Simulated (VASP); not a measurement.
# Geometry relaxation, with input and output: Ga2AsN (part 3 of 3)

Continued. System: Ga2AsN (R3m, 4 atoms in the cell). Method: Kohn-Sham DFT of a periodic cell, LDA, VASP PAW LDA potentials, recommended, no spin polarisation (VASP 6.6.1); cutoff 300 eV, 4×4×4 k-mesh, Gaussian smearing of 0.02 eV. 

Geometry of the input (Å; fractional positions):
```
0.0000  -2.5643  -2.5643
-2.5643  0.0000  -2.5643
2.5643  2.5643  -5.1286
Ga 0.5000  0.5000  0.5000
Ga 0.0000  0.0000  0.0000
N  0.8750  0.8750  0.3750
As 0.3750  0.3750  0.8750
```

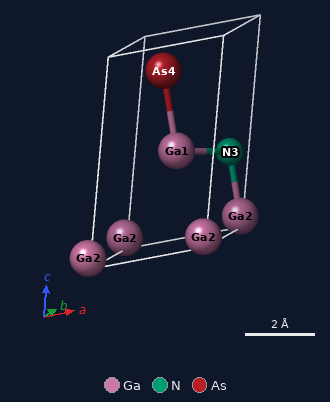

*The geometry at step 7, counting from 0 (ball-and-stick view of the cell of the calculation, seen slightly off an axis; atoms are numbered from 1 in the order of the input).*

Parts of OUTCAR, continued
```
 POSITION                                       TOTAL-FORCE (eV/Angst)
 -----------------------------------------------------------------------------------
     -0.07986     -0.07986     -4.83759         0.011575      0.011575     -0.011575
     -2.27633     -2.27633     -5.09984         0.022817      0.022817     -0.022817
     -1.17299     -1.17299     -6.20319        -0.009766     -0.009766      0.009766
      1.29954      1.29954     -6.21699        -0.024626     -0.024626      0.024626
 -----------------------------------------------------------------------------------
    total drift:                               -0.000485     -0.000485      0.000281

  FREE ENERGIE OF THE ION-ELECTRON SYSTEM (eV)
  ---------------------------------------------------
  free  energy   TOTEN  =       -22.1648746184 eV

  energy  without entropy=      -22.1645219999  energy(sigma->0) =      -22.16469831

--------------------------------------- Ionic step       14  -------------------------------------------

 number of electron      35.9999990 magnetization

------------------------ aborting loop because EDIFF is reached ----------------------------------------

  FORCE on cell =-STRESS in cart. coord.  units (eV):
  Direction    XX          YY          ZZ          XY          YZ          ZX
  --------------------------------------------------------------------------------------
  Ewald    -933.09737  -933.09737  -933.09737   -49.63441    49.63441    49.63441
  Hartree   455.89970   455.89970   455.89967   -63.58932    63.58929    63.58929
  E(xc)    -194.05765  -194.05765  -194.05765    -0.05638     0.05638     0.05638
  Local     -60.39612   -60.39612   -60.39652   114.26676  -114.26685  -114.26685
  n-local    56.30095    54.70068    55.04335     1.02068    -1.23230    -0.68062
  augment   244.58388   244.58388   244.58394    -0.37813     0.37765     0.37765
  Kinetic   278.60854   274.57684   275.76899    -2.21744    -1.02114     3.48887
  Fock        0.00000     0.00000     0.00000     0.00000     0.00000     0.00000
  -------------------------------------------------------------------------------------
  Total        0.0516857      0.0516857      0.0516857      0.0250712     -0.0250712     -0.0250712
  in kB        1.3418244      1.3418244      1.3418244      0.6508793     -0.6508793     -0.6508793
  external PRESSURE =       1.3418244 kB  Pullay stress =       0.0000000 kB

 VOLUME and BASIS-vectors are now :
 -----------------------------------------------------------------------------
  energy-cutoff  :      300.00
  volume of cell :       61.71
      direct lattice vectors                 reciprocal lattice vectors
    -0.000000000 -2.456601982 -2.456601982     0.103092861 -0.303973489 -0.103092861
    -2.456601982  0.000000000 -2.456601982    -0.303973489  0.103092861 -0.103092861
     2.589875320  2.589875320 -5.046477302     0.097787767  0.097787767 -0.097787767

 POSITION                                       TOTAL-FORCE (eV/Angst)
 -----------------------------------------------------------------------------------
     -0.07748     -0.07748     -4.83572        -0.006826     -0.006826      0.006826
     -2.27316     -2.27316     -5.09664        -0.011301     -0.011301      0.011301
     -1.17212     -1.17212     -6.19769         0.019015      0.019015     -0.019015
      1.29939      1.29939     -6.21259        -0.000888     -0.000888      0.000888
 -----------------------------------------------------------------------------------
    total drift:                               -0.000335     -0.000335      0.000130

  FREE ENERGIE OF THE ION-ELECTRON SYSTEM (eV)
  ---------------------------------------------------
  free  energy   TOTEN  =       -22.1649801130 eV

  energy  without entropy=      -22.1646274945  energy(sigma->0) =      -22.16480380

--------------------------------------- Ionic step       15  -------------------------------------------

 number of electron      35.9999991 magnetization

 Free energy of the ion-electron system (eV)
  ---------------------------------------------------
  Ewald energy   TEWEN  =     -2798.81352253
  -Hartree energ DENC   =     -1367.91723285
  -exchange      EXHF   =         0.00000000
  -V(xc)+E(xc)   XCENC  =       100.03075243
  PAW double counting   =      4306.47578518    -4963.37886403
  entropy T*S    EENTRO =        -0.00035262
  eigenvalues    EBANDS =      -197.65050160
  Solvation  Ediel_sol  =         0.00000000
  ext. energy  EPLUGINS =         0.00000000
  ---------------------------------------------------
  free energy    TOTEN  =       -22.16500100 eV

  energy without entropy =      -22.16464838  energy(sigma->0) =      -22.16482469

 E-fermi :   6.6676     XC(G=0): -11.2213     alpha+bet :-12.0733

 val. band max:        6.6675664246   @ k =   0.0000   0.0000   0.5000
 cond. band min:       6.6675693100   @ k =   0.0000   0.0000   0.5000
 fundamental gap:      0.0000028855
 Fermi energy:         6.6675678674

 k-point     1 :       0.0000    0.0000    0.0000
  band No.  band energies     occupation
      1     -10.7950      2.00000
      2      -9.5580      2.00000
      3      -9.5485      2.00000
      4      -9.5485      2.00000
      5      -9.4363      2.00000
      6      -9.4363      2.00000
      7      -9.2445      2.00000
      8      -9.2445      2.00000
      9      -9.1081      2.00000
     10      -9.1081      2.00000
     11      -9.0348      2.00000
     12      -6.8436      2.00000
     13      -2.3357      2.00000
     14       2.9982      2.00000
     15       2.9982      2.00000
     16       4.3056      2.00000
     17       4.7433      2.00000
     18       6.8553      0.00000
     19       6.8553      0.00000
     20      10.2221      0.00000
     21      11.3228      0.00000
     22      11.5255      0.00000

 k-point     2 :       0.2500    0.0000    0.0000
  band No.  band energies     occupation
      1     -10.6510      2.00000
      2      -9.6061      2.00000
      3      -9.5119      2.00000
      4      -9.4607      2.00000
      5      -9.4148      2.00000
      6      -9.3898      2.00000
      7      -9.3255      2.00000
      8      -9.2108      2.00000
      9      -9.1498      2.00000
     10      -9.1106      2.00000
     11      -8.5556      2.00000
     12      -6.1798      2.00000
     13      -1.6232      2.00000
     14       0.4256      2.00000
     15       2.3947      2.00000
     16       2.5405      2.00000
     17       3.6678      2.00000
     18       5.4452      2.00000
     19       7.0916      0.00000
     20       9.5575      0.00000
     21       9.9964      0.00000
     22      11.4258      0.00000

 k-point     3 :       0.5000    0.0000    0.0000
  band No.  band energies     occupation
      1     -10.5709      2.00000
      2      -9.5847      2.00000
      3      -9.4943      2.00000
      4      -9.4800      2.00000
      5      -9.4308      2.00000
      6      -9.3727      2.00000
      7      -9.2732      2.00000
      8      -9.1865      2.00000
      9      -9.1783      2.00000
     10      -9.1026      2.00000
     11      -7.7662      2.00000
     12      -5.2245      2.00000
     13      -1.6591      2.00000
     14      -0.9006      2.00000
     15       1.2131      2.00000
     16       1.6849      2.00000
     17       1.8861      2.00000
     18       4.5343      2.00000
     19       7.7652      0.00000
     20       9.0619      0.00000
     21       9.4167      0.00000
     22      10.6995      0.00000

 k-point     4 :       0.2500    0.2500   -0.0000
  band No.  band energies     occupation
      1     -10.6496      2.00000
      2      -9.6080      2.00000
      3      -9.5147      2.00000
      4      -9.4601      2.00000
      5      -9.4148      2.00000
      6      -9.4052      2.00000
      7      -9.3096      2.00000
      8      -9.2086      2.00000
      9      -9.1463      2.00000
     10      -9.1092      2.00000
     11      -8.5263      2.00000
     12      -6.2761      2.00000
     13      -1.4850      2.00000
     14       0.3907      2.00000
     15       2.3250      2.00000
     16       2.3567      2.00000
     17       4.0870      2.00000
     18       5.6502      2.00000
     19       6.8073      0.00000
     20       9.1197      0.00000
     21      10.1562      0.00000
     22      11.4543      0.00000

 k-point     5 :       0.5000    0.2500    0.0000
  band No.  band energies     occupation
      1     -10.5675      2.00000
      2      -9.5995      2.00000
      3      -9.5158      2.00000
      4      -9.4647      2.00000
      5      -9.4048      2.00000
      6      -9.3824      2.00000
      7      -9.2570      2.00000
      8      -9.2127      2.00000
      9      -9.1565      2.00000
     10      -9.1201      2.00000
     11      -7.8001      2.00000
     12      -5.1488      2.00000
     13      -1.6162      2.00000
     14      -0.6437      2.00000
     15       0.6882      2.00000
     16       1.7583      2.00000
     17       2.4169      2.00000
     18       3.3554      2.00000
     19       8.2507      0.00000
     20       9.2241      0.00000
     21       9.6608      0.00000
     22      11.1203      0.00000

 [... the levels of 7 k-points are left out ...]

 k-point    13 :       0.0000    0.0000    0.5000
  band No.  band energies     occupation
      1     -10.7545      2.00000
      2      -9.5448      2.00000
      3      -9.5448      2.00000
      4      -9.5074      2.00000
      5      -9.4319      2.00000
      6      -9.4319      2.00000
      7      -9.2510      2.00000
      8      -9.2510      2.00000
      9      -9.1101      2.00000
     10      -9.1101      2.00000
     11      -8.7980      2.00000
     12      -7.6615      2.00000
     13       0.2475      2.00000
     14       0.6195      2.00000
     15       3.0392      2.00000
     16       3.0392      2.00000
     17       6.4377      2.00000
     18       6.6676      1.00008
     19       6.6676      0.99992
     20       9.6315      0.00000
     21      10.5909      0.00000
     22      11.8303      0.00000

------------------------ aborting loop because EDIFF is reached ----------------------------------------

  FORCE on cell =-STRESS in cart. coord.  units (eV):
  Direction    XX          YY          ZZ          XY          YZ          ZX
  --------------------------------------------------------------------------------------
  Ewald    -932.93817  -932.93817  -932.93817   -49.95968    49.95968    49.95968
  Hartree   455.97457   455.97457   455.97455   -63.68496    63.68493    63.68493
  E(xc)    -194.05014  -194.05014  -194.05014    -0.05569     0.05570     0.05570
  Local     -60.53769   -60.53769   -60.53809   114.67095  -114.67104  -114.67104
  n-local    56.25767    54.65697    54.99891     1.00437    -1.21632    -0.66494
  augment   244.58948   244.58948   244.58955    -0.37310     0.37262     0.37262
  Kinetic   278.58303   274.54359   275.73966    -2.19706    -1.04461     3.46734
  Fock        0.00000     0.00000     0.00000     0.00000     0.00000     0.00000
  -------------------------------------------------------------------------------------
  Total       -0.0019592     -0.0019592     -0.0019592      0.0198660     -0.0198660     -0.0198660
  in kB       -0.0508353     -0.0508353     -0.0508353      0.5154606     -0.5154606     -0.5154606
  external PRESSURE =      -0.0508353 kB  Pullay stress =       0.0000000 kB

 VOLUME and BASIS-vectors are now :
 -----------------------------------------------------------------------------
  energy-cutoff  :      300.00
  volume of cell :       61.75
      direct lattice vectors                 reciprocal lattice vectors
    -0.000000000 -2.457233264 -2.457233264     0.103059308 -0.303902462 -0.103059308
    -2.457233264  0.000000000 -2.457233264    -0.303902462  0.103059308 -0.103059308
     2.589801587  2.589801587 -5.047034851     0.097783846  0.097783846 -0.097783846

 POSITION                                       TOTAL-FORCE (eV/Angst)
 -----------------------------------------------------------------------------------
     -0.07819     -0.07819     -4.83628        -0.001283     -0.001283      0.001283
     -2.27411     -2.27411     -5.09759        -0.001012     -0.001012      0.001012
     -1.17238     -1.17238     -6.19932         0.010354      0.010354     -0.010354
      1.29943      1.29943     -6.21390        -0.008059     -0.008059      0.008059
 -----------------------------------------------------------------------------------
    total drift:                                0.000008      0.000008     -0.000216

  FREE ENERGIE OF THE ION-ELECTRON SYSTEM (eV)
  ---------------------------------------------------
  free  energy   TOTEN  =       -22.1650010000 eV

  energy  without entropy=      -22.1646483815  energy(sigma->0) =      -22.16482469

 reached required accuracy - stopping structural energy minimisation
```

CONTCAR
```
Ga2AsN
   1.00000000000000
    -0.0000000000000000   -2.4572332643096964   -2.4572332643096964
    -2.4572332643096964    0.0000000000000000   -2.4572332643096964
     2.5898015869647195    2.5898015869647195   -5.0470348512744163
  Ga              N               As
     2     1     1
Direct
     0.5141270380404801    0.5141270380404801    0.4576188858785595
     0.9820930783993570    0.9820930783993570    0.0537207648019283
     0.8743616451543527    0.8743616451543527    0.3769150645369415
     0.3794182384058097    0.3794182384058097    0.8617452847825707

  0.00000000E+00  0.00000000E+00  0.00000000E+00
  0.00000000E+00  0.00000000E+00  0.00000000E+00
  0.00000000E+00  0.00000000E+00  0.00000000E+00
  0.00000000E+00  0.00000000E+00  0.00000000E+00
```

Trajectory as extended XYZ (Å, eV, eV/Å), 15 frames, from step=0 to step=14
```
4
Lattice="0.0000 -2.5643 -2.5643 -2.5643 0.0000 -2.5643 2.5643 2.5643 -5.1286" Properties=species:S:1:pos:R:3:forces:R:3 step=0 energy=-20.86471
Ga    0.0000    0.0000   -5.1286   -2.4440  -2.4440   2.4440
Ga    0.0000    0.0000    0.0000    2.3096   2.3096  -2.3096
N    -1.2821   -1.2821   -6.4107   -0.0926  -0.0926   0.0926
As    1.2821    1.2821   -6.4107    0.2270   0.2270  -0.2270
4
Lattice="0.0000 -2.5200 -2.5200 -2.5200 0.0000 -2.5200 2.4647 2.4647 -4.9847" Properties=species:S:1:pos:R:3:forces:R:3 step=1 energy=-21.97706
Ga   -0.1416   -0.1416   -4.8983   -0.2977  -0.2977   0.2977
Ga   -2.4123   -2.4123   -5.1476    0.9607   0.9607  -0.9607
N    -1.2850   -1.2850   -6.2749   -0.0311  -0.0311   0.0311
As    1.2222    1.2222   -6.2621   -0.6318  -0.6318   0.6318
4
Lattice="0.0000 -2.5086 -2.5086 -2.5086 0.0000 -2.5086 2.4391 2.4391 -4.9477" Properties=species:S:1:pos:R:3:forces:R:3 step=2 energy=-22.02090
Ga   -0.1777   -0.1777   -4.8395    0.1720   0.1720  -0.1720
Ga   -2.3735   -2.3735   -5.1523    0.2981   0.2981  -0.2981
N    -1.2858   -1.2858   -6.2400    0.3101   0.3101  -0.3101
As    1.2068    1.2068   -6.2240   -0.7802  -0.7802   0.7802
4
Lattice="0.0000 -2.5106 -2.5106 -2.5106 0.0000 -2.5106 2.4437 2.4437 -4.9543" Properties=species:S:1:pos:R:3:forces:R:3 step=3 energy=-22.02277
Ga   -0.1712   -0.1712   -4.8501    0.0807   0.0807  -0.0807
Ga   -2.3805   -2.3805   -5.1514    0.4473   0.4473  -0.4473
N    -1.2856   -1.2856   -6.2463    0.2337   0.2337  -0.2337
As    1.2095    1.2095   -6.2308   -0.7617  -0.7617   0.7617
4
Lattice="-0.0000 -2.5163 -2.5163 -2.5163 0.0000 -2.5163 2.5168 2.5168 -5.0331" Properties=species:S:1:pos:R:3:forces:R:3 step=4 energy=-22.10717
Ga   -0.1479   -0.1479   -4.8846    0.0600   0.0600  -0.0600
Ga   -2.3493   -2.3493   -5.1995   -0.0402  -0.0402   0.0402
N    -1.2517   -1.2517   -6.2971    0.0668   0.0668  -0.0668
As    1.2336    1.2336   -6.2661   -0.0865  -0.0865   0.0865
4
Lattice="-0.0000 -2.5164 -2.5164 -2.5164 0.0000 -2.5164 2.5183 2.5183 -5.0347" Properties=species:S:1:pos:R:3:forces:R:3 step=5 energy=-22.10720
Ga   -0.1475   -0.1475   -4.8853    0.0584   0.0584  -0.0584
Ga   -2.3487   -2.3487   -5.2005   -0.0461  -0.0461   0.0461
N    -1.2510   -1.2510   -6.2981    0.0645   0.0645  -0.0645
As    1.2341    1.2341   -6.2668   -0.0768  -0.0768   0.0768
4
Lattice="-0.0000 -2.4554 -2.4554 -2.4554 0.0000 -2.4554 2.5914 2.5914 -5.0468" Properties=species:S:1:pos:R:3:forces:R:3 step=6 energy=-22.15978
Ga   -0.0840   -0.0840   -4.8267    0.0877   0.0877  -0.0877
Ga   -2.2674   -2.2674   -5.0987   -0.0746  -0.0746   0.0746
N    -1.1599   -1.1599   -6.2062   -0.1480  -0.1480   0.1480
As    1.2941    1.2941   -6.2048    0.1350   0.1350  -0.1350
4
Lattice="-0.0000 -2.4619 -2.4619 -2.4619 0.0000 -2.4619 2.5835 2.5835 -5.0455" Properties=species:S:1:pos:R:3:forces:R:3 step=7 energy=-22.16096
Ga   -0.0909   -0.0909   -4.8330    0.0846   0.0846  -0.0846
Ga   -2.2761   -2.2761   -5.1096   -0.0681  -0.0681   0.0681
N    -1.1697   -1.1697   -6.2160   -0.1231  -0.1231   0.1231
As    1.2876    1.2876   -6.2114    0.1066   0.1066  -0.1066
4
Lattice="-0.0000 -2.4634 -2.4634 -2.4634 0.0000 -2.4634 2.5817 2.5817 -5.0452" Properties=species:S:1:pos:R:3:forces:R:3 step=8 energy=-22.16098
Ga   -0.0924   -0.0924   -4.8344    0.0824   0.0824  -0.0824
Ga   -2.2781   -2.2781   -5.1122   -0.0639  -0.0639   0.0639
N    -1.1720   -1.1720   -6.2183   -0.1171  -0.1171   0.1171
As    1.2861    1.2861   -6.2130    0.0986   0.0986  -0.0986
4
Lattice="-0.0000 -2.4572 -2.4572 -2.4572 0.0000 -2.4572 2.5756 2.5756 -5.0328" Properties=species:S:1:pos:R:3:forces:R:3 step=9 energy=-22.16328
Ga   -0.0879   -0.0879   -4.8265    0.0375   0.0375  -0.0375
Ga   -2.2768   -2.2768   -5.0948    0.0470   0.0470  -0.0470
N    -1.1754   -1.1754   -6.1962   -0.0077  -0.0077   0.0077
As    1.2900    1.2900   -6.2045   -0.0768  -0.0768   0.0768
4
Lattice="-0.0000 -2.4591 -2.4591 -2.4591 0.0000 -2.4591 2.5775 2.5775 -5.0366" Properties=species:S:1:pos:R:3:forces:R:3 step=10 energy=-22.16384
Ga   -0.0893   -0.0893   -4.8290    0.0515   0.0515  -0.0515
Ga   -2.2772   -2.2772   -5.1002    0.0127   0.0127  -0.0127
N    -1.1743   -1.1743   -6.2031   -0.0421  -0.0421   0.0421
As    1.2888    1.2888   -6.2071   -0.0221  -0.0221   0.0221
4
Lattice="-0.0000 -2.4588 -2.4588 -2.4588 0.0000 -2.4588 2.5875 2.5875 -5.0463" Properties=species:S:1:pos:R:3:forces:R:3 step=11 energy=-22.16484
Ga   -0.0815   -0.0815   -4.8361    0.0185   0.0185  -0.0185
Ga   -2.2765   -2.2765   -5.0999    0.0210   0.0210  -0.0210
N    -1.1732   -1.1732   -6.2032   -0.0154  -0.0154   0.0154
As    1.2977    1.2977   -6.2153   -0.0242  -0.0242   0.0242
4
Lattice="-0.0000 -2.4587 -2.4587 -2.4587 0.0000 -2.4587 2.5896 2.5896 -5.0484" Properties=species:S:1:pos:R:3:forces:R:3 step=12 energy=-22.16487
Ga   -0.0799   -0.0799   -4.8376    0.0116   0.0116  -0.0116
Ga   -2.2763   -2.2763   -5.0998    0.0228   0.0228  -0.0228
N    -1.1730   -1.1730   -6.2032   -0.0098  -0.0098   0.0098
As    1.2995    1.2995   -6.2170   -0.0246  -0.0246   0.0246
4
Lattice="-0.0000 -2.4566 -2.4566 -2.4566 0.0000 -2.4566 2.5899 2.5899 -5.0465" Properties=species:S:1:pos:R:3:forces:R:3 step=13 energy=-22.16498
Ga   -0.0775   -0.0775   -4.8357   -0.0068  -0.0068   0.0068
Ga   -2.2732   -2.2732   -5.0966   -0.0113  -0.0113   0.0113
N    -1.1721   -1.1721   -6.1977    0.0190   0.0190  -0.0190
As    1.2994    1.2994   -6.2126   -0.0009  -0.0009   0.0009
4
Lattice="-0.0000 -2.4572 -2.4572 -2.4572 0.0000 -2.4572 2.5898 2.5898 -5.0470" Properties=species:S:1:pos:R:3:forces:R:3 step=14 energy=-22.16500
Ga   -0.0782   -0.0782   -4.8363   -0.0013  -0.0013   0.0013
Ga   -2.2741   -2.2741   -5.0976   -0.0010  -0.0010   0.0010
N    -1.1724   -1.1724   -6.1993    0.0104   0.0104  -0.0104
As    1.2994    1.2994   -6.2139   -0.0081  -0.0081   0.0081
```

Results in brief

| quantity | value |
| --- | --- |
| outcome | converged |
| space group (tolerance 0.01 Å) | R3m (160) |
| electrons treated | 36 |
| free energy | −22.1650 eV |
| Fermi energy | 6.668 eV |
| gap on the k-point mesh | none (metallic) |
| pressure | −0.01 GPa |
| final volume | 61.75 Å³ |
| largest force (length of the vector) at the end | 0.018 eV/Å |
| final cell | a = 3.475 Å, b = 3.475 Å, c = 6.236 Å, α = 73.82°, β = 73.82°, γ = 60.00° |
| wall time | 40 s |
| peak memory | 0.13 GiB |

The k-point mesh may be coarse for a cell of this size, so the results may not be converged. The volume changed by more than 5 % on the plane waves of the start, so the result carries a basis error; a second relaxation from the end is advised.

Hardware used: one MPI rank of Intel Xeon 6975P-C (Granite Rapids). The host was shared with other jobs.

Follow-up:

There is a fault in the input of the VASP run above. ENCUT = 300 eV lies below the default cutoff (ENMAX) of the N potential. An incomplete basis shows most in the stress, where it acts as a false pressure (Pulay stress), and so also in a relaxed cell. The usual choice for stresses is about 1.3 times the largest ENMAX.

The run was repeated with this line in the INCAR, and nothing else changed:

```
ENCUT = 520
```

|  | first run | second run |
| --- | --- | --- |
| relaxed volume per atom (Å³) | 15.44 | 16.17 |
| relaxed length of the first cell vector (Å) | 3.475 | 3.526 |
| relaxed length of the third cell vector (Å) | 6.236 | 6.342 |

With the change the relaxed volume per atom grows by 0.73 Å³ (4.7 %). As far as this setting goes, the second run's values are the better ones. The other settings and the input cell are as before, and weren't tested.

Both runs used VASP 6.6.1, the later one in a build with local bug fixes that don't change this comparison. The second took 104 s on one core of an Intel Xeon 6975P-C, on a shared host.

The calculation was launched with:

```sh
cat potpaw_LDA.64/Ga_d/POTCAR potpaw_LDA.64/N/POTCAR potpaw_LDA.64/As/POTCAR > POTCAR
mpirun -np 1 vasp_std > vasp.out
```
